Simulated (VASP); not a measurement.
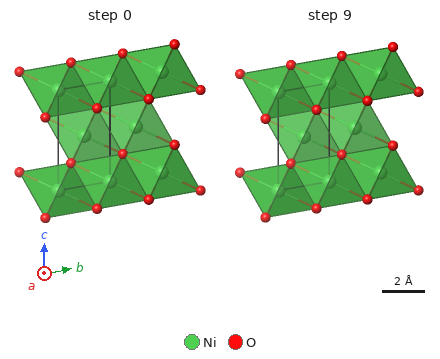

The structure of crystalline NiO (set up in Fm-3m) before (left) and after (right) a relaxation, at one scale.

The picture is a polyhedral view of the reduced cell, repeated 1 × 2 × 1 with one cell outlined, seen along the a axis. Lengths and directions refer to the drawn axes.

The run lets cell and atoms move.

Method: Kohn-Sham DFT of a periodic cell, PBE, VASP PAW PBE potentials, recommended in VASP.

Input
```
SYSTEM = NiO
PREC = Accurate ; ENCUT = 350
EDIFF = 1E-7 ; ISMEAR = 0
SIGMA = 0.02 ; LREAL = .False.
LASPH = .True. ; NELM = 120
ALGO = Normal ; ISIF = 3
LWAVE = .False. ; LCHARG = .False.
ISPIN = 2 ; MAGMOM = 2 -2 0 0
LORBIT = 11 ; LMAXMIX = 4
GGA = PE ; IBRION = 2
NSW = 80 ; EDIFFG = -0.002
```

Command:
```bash
cat potpaw_PBE.64/Ni/POTCAR potpaw_PBE.64/O/POTCAR > POTCAR
mpirun -np 1 vasp_std > vasp.out
```

Describe what moved and what it gained.

Answer. After 9 geometry steps the energy has fallen by 19.5 meV per atom. All forces vanish by symmetry, so only the cell relaxes. The pressure goes from −13.99 to 0.00 GPa. The atoms keep their places relative to the cell (all moves are under 0.005 Å). Cell: a = b 2.950 → 2.907 Å (−1.4 %), c 5.109 → 5.013 Å (−1.9 %). Volume −4.7 %. Near-neighbour distances that change, for instance: Ni–O 2.086 → 2.052 Å. The space group (tolerance 0.01 Å) goes from Fm-3m (No. 225) to R-3m (No. 166). At step 1 the optimiser overshot: the energy rose above the start, and the next steps came back.

Timing: the PBE cell relaxation behind this (4 atoms in its input) took 6.4 min (wall time) on one MPI rank of Intel Xeon 6975P-C (Granite Rapids). The host was shared with other jobs, which can slow a run.

A second look at the settings:

There is a fault in the input of the VASP run above. ENCUT = 350 eV lies below the default cutoff (ENMAX) of the O potential. An incomplete basis shows most in the stress, where it acts as a false pressure (Pulay stress), and so also in a relaxed cell. The usual choice for stresses is about 1.3 times the largest ENMAX.

So the calculation was run again with this line in the INCAR, and nothing else changed:

```
ENCUT = 520
```

|  | first run | second run |
| --- | --- | --- |
| relaxed volume per atom (Å³) | 8.65 | 9.20 |
| relaxed length of the first cell vector (Å) | 2.907 | 2.970 |
| relaxed length of the third cell vector (Å) | 5.013 | 5.114 |

With the change the relaxed volume per atom grows by 0.55 Å³ (6.4 %). As far as this setting goes, the second run's values are the better ones. The other settings and the input cell are as before, and weren't tested. The table's cell vectors are those of the input file, which needn't be the axes named or drawn above.

Both runs used VASP 6.6.1, the later one in a build with local bug fixes that don't change this comparison. The second took 7.7 min on one core of an Intel Xeon 6975P-C, on a shared host.
